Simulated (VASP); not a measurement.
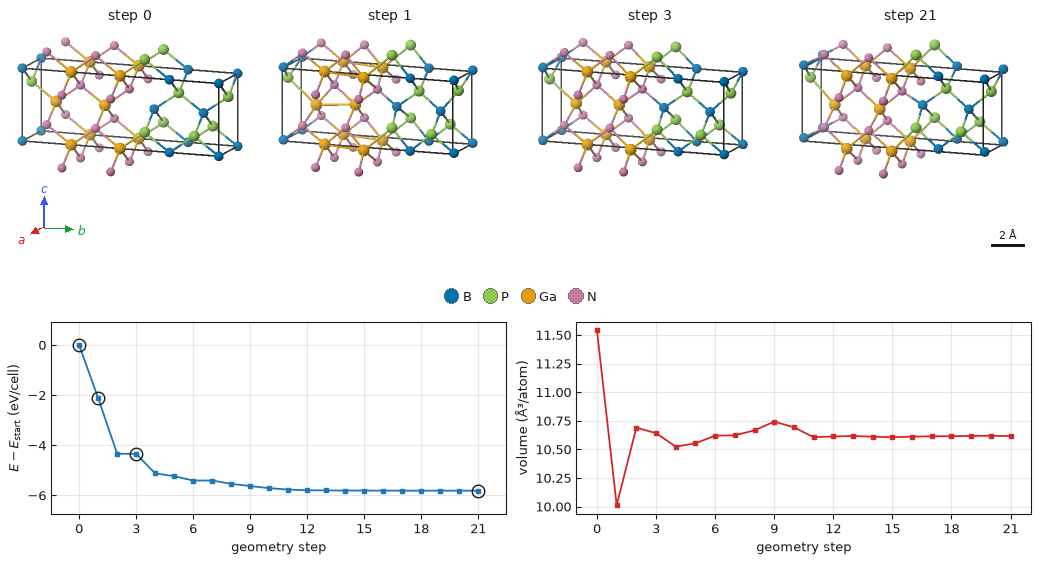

Frames of a relaxation of an interface cell of composition GaBPN, marked on the history of the run. Style: ball-and-stick. Shown: the cell of the calculation, reduced to other axes, slightly off an axis. Lengths and directions refer to the drawn axes.

The run lets the atoms and part of the cell move.

Level of theory: Kohn-Sham DFT of a periodic cell, LDA, VASP PAW LDA potentials, recommended in VASP.

Input file:
```
SYSTEM = GaBPN
  PREC = Accurate
  ENCUT = 220
  EDIFF = 1E-6
  ISMEAR = 0
  SIGMA = 0.05
  LREAL = .False.
  LASPH = .True.
  NELM = 60
  ALGO = Fast
  ISIF = 3
  LWAVE = .False.
  LCHARG = .False.
  IBRION = 2
  NSW = 60
  EDIFFG = -0.02
  LATTICE_CONSTRAINTS = .FALSE. .FALSE. .TRUE.
  KPAR = 2
```

Command:
```bash
cat potpaw_LDA.64/B/POTCAR potpaw_LDA.64/P/POTCAR potpaw_LDA.64/Ga_d/POTCAR potpaw_LDA.64/N/POTCAR > POTCAR
mpirun -np 8 vasp_std > vasp.out
```

Q: What happens along the run?

A: The largest moves relative to the cell, 0.26 Å, are those of Ga atoms. By element the largest moves are Ga 0.26 Å, P 0.25 Å, B 0.23 Å, N 0.18 Å. The volume changes by −8.0 %, with a unchanged at 3.196 Å, b 12.783 → 11.761 Å (−8.0 %), c unchanged at 4.520 Å. Among the contacts that change: B–N 1.965 → 1.536 Å, Ga–P 1.949 → 2.240 Å, B–P 1.965 → 1.890 Å, Ga–N 1.949 → 1.883 Å. New near contacts form, among them: B–N (1.95 → 1.54 Å), B–N (1.97 → 1.54 Å). Bond angles that change, for instance: B–P–Ga 109.8° → 95.3°, B–P–Ga 109.5° → 95.3°, P–Ga–N 109.5° → 96.7°. After 21 geometry steps the energy has fallen by 5.808 eV per cell of the calculation. The largest force component goes from 5.8 to 0.018 eV/Å. Pressure: −43.68 GPa at the start and −25.96 GPa at the end. From step 0 to 1: a P atom moves most (0.33 Å), volume −13.2 %, energy −2.109 eV per cell of the calculation. From step 1 to 3: a P atom moves most (0.15 Å), volume +6.3 %, energy −2.233 eV per cell of the calculation. From step 3 to 21: Ga atoms move most (0.26 Å), volume −0.2 %, energy −1.467 eV per cell of the calculation.

| step | E − E(0), meV/atom | largest force component, eV/Å | pressure, GPa | volume, Å³/atom |
| --- | --- | --- | --- | --- |
| 0 | 0.00 | 5.8104 | -43.68 | 11.540 |
| 1 | -131.81 | 4.8327 | -5.27 | 10.012 |
| 2 | -270.81 | 1.8396 | -26.19 | 10.691 |
| 3 | -271.35 | 1.8209 | -24.87 | 10.642 |
| 4 | -319.89 | 1.9537 | -23.23 | 10.525 |
| 5 | -326.91 | 0.9043 | -24.23 | 10.554 |
| 6 | -337.72 | 0.7002 | -25.66 | 10.621 |
| 7 | -337.74 | 0.7062 | -25.70 | 10.623 |
| 8 | -345.86 | 0.4750 | -27.04 | 10.667 |
| 9 | -351.61 | 0.6065 | -29.16 | 10.743 |
| 10 | -356.67 | 0.4966 | -27.87 | 10.693 |
| 11 | -360.29 | 0.5658 | -25.46 | 10.607 |
| 12 | -362.02 | 0.3105 | -25.85 | 10.614 |
| 13 | -362.37 | 0.2313 | -26.08 | 10.618 |
| 14 | -362.70 | 0.0917 | -25.86 | 10.611 |
| 15 | -362.76 | 0.1524 | -25.73 | 10.607 |
| 16 | -362.89 | 0.0701 | -25.85 | 10.612 |
| 17 | -362.94 | 0.0621 | -25.90 | 10.615 |
| 18 | -362.94 | 0.0727 | -25.93 | 10.616 |
| 19 | -362.99 | 0.0294 | -26.00 | 10.619 |
| 20 | -362.99 | 0.0366 | -26.00 | 10.619 |
| 21 | -363.01 | 0.0180 | -25.96 | 10.617 |

The LDA cell relaxation behind this (16 atoms in its input) needed 55 s of wall time on 8 MPI ranks of AMD EPYC 7R13 (Zen 3). The host was shared, so the time is rough.

Refining the calculation:

A setting needs another look in the VASP run above. ENCUT = 220 eV lies below the default cutoff (ENMAX) of the N potential. An incomplete basis shows most in the stress, where it acts as a false pressure (Pulay stress), and so also in a relaxed cell. The usual choice for stresses is about 1.3 times the largest ENMAX.

The run was repeated with this line in the INCAR, all else as before:

```
ENCUT = 520
```

|  | first run | second run |
| --- | --- | --- |
| relaxed volume per atom (Å³) | 10.62 | 11.40 |
| relaxed length of the third cell vector (Å) | 11.761 | 12.626 |
| gap on the k mesh (eV) | 1.17 | 1.39 |

With the change the relaxed volume per atom grows by 0.78 Å³ (7.3 %) and the gap rises by 0.22 eV. As far as this setting goes, the second run's values are the better ones. The other settings and the input cell are as before, and weren't tested. The table's cell vectors are those of the input file, which needn't be the axes named or drawn above. Both runs hold part of the cell fixed (LATTICE_CONSTRAINTS).

Both runs used VASP 6.6.1, the later one in a build with local bug fixes that don't change this comparison. The second took 14 min on one core of an Intel Xeon Platinum 8259CL, on a shared host.
